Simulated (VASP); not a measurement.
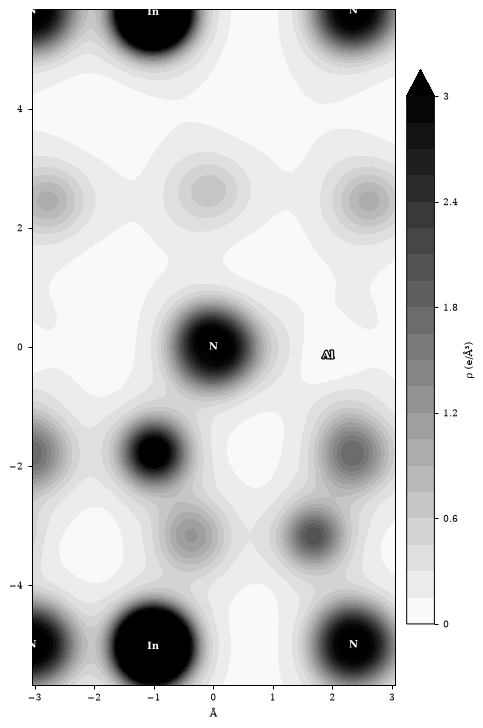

Figure 1: AlInN2 (interface cell). Valence electron density on the (101̄) plane of the calculation cell.

Not relaxed (largest force component 0.3 eV/Å); computed pressure about −44 GPa in this cell.

Computed with VASP 6.6.1, Kohn-Sham DFT of a periodic cell, LDA, VASP PAW LDA potentials, recommended.

Core electrons are frozen (PAW), and the valence fields are smoothed inside the atomic spheres.

Input

```
SYSTEM = AlInN2
ALGO = Fast
EDIFF = 1E-6
ENCUT = 220
GGA = CA
ISIF = 2
ISMEAR = 0
KPAR = 2
LASPH = .TRUE.
LCHARG = .TRUE.
LREAL = .FALSE.
LVHAR = .TRUE.
LWAVE = .FALSE.
NELM = 80
PREC = Accurate
SIGMA = 0.05
```

Command:

```sh
cat potpaw_LDA.64/Al/POTCAR potpaw_LDA.64/N/POTCAR potpaw_LDA.64/In_d/POTCAR > POTCAR
mpirun -np 8 vasp_std > vasp.out
```

> Describe what can be read from this map.

Atoms in the plane: Al, N and In. Atoms just off the plane (Al, 0.9 Å away, N, 0.6 Å away and In, 0.6 Å away) can leave unmarked features too. In–N (2.04 Å): the density is about 0.72 e/Å³ at the midpoint. Al–N (1.94 Å): the density is about 0.6 e/Å³ at the midpoint. Between the atoms the lowest density in this plane is 0.05 e/Å³.

> Does the calculation give a band gap?

It is gapped, with a Kohn–Sham gap of 0.80 eV on the k-point mesh (the band edges may lie off the mesh, which would make the gap smaller).

Time and hardware: the VASP run behind this (16 atoms in its input) took 5.9 s (wall time) on 8 MPI ranks of AMD EPYC 7R13 (Zen 3). The host was shared, so the time is rough.

Follow-up:

There is a fault in the input of the VASP run above. ENCUT = 220 eV lies below the default cutoff (ENMAX) of the N potential. An incomplete basis shows most in the stress, where it acts as a false pressure (Pulay stress), and so also in a relaxed cell. The usual choice for stresses is about 1.3 times the largest ENMAX.

So the calculation was run again with this line in the INCAR, and nothing else changed:

```
ENCUT = 520
```

|  | first run | second run |
| --- | --- | --- |
| pressure (GPa) | -43.89 | 19.10 |
| gap on the k mesh (eV) | 0.80 | 1.35 |
| largest force on an atom (eV/Å) | 0.345 | 0.178 |

With the change the pressure rises by 62.99 GPa and the gap rises by 0.55 eV. As far as this setting goes, the second run's values are the better ones. The other settings and the input cell are as before, and weren't tested.

Both runs used VASP 6.6.1, the later one in a build with local bug fixes that don't change this comparison. The second took 50 s on one core of an Intel Xeon 6975P-C, on a shared host.
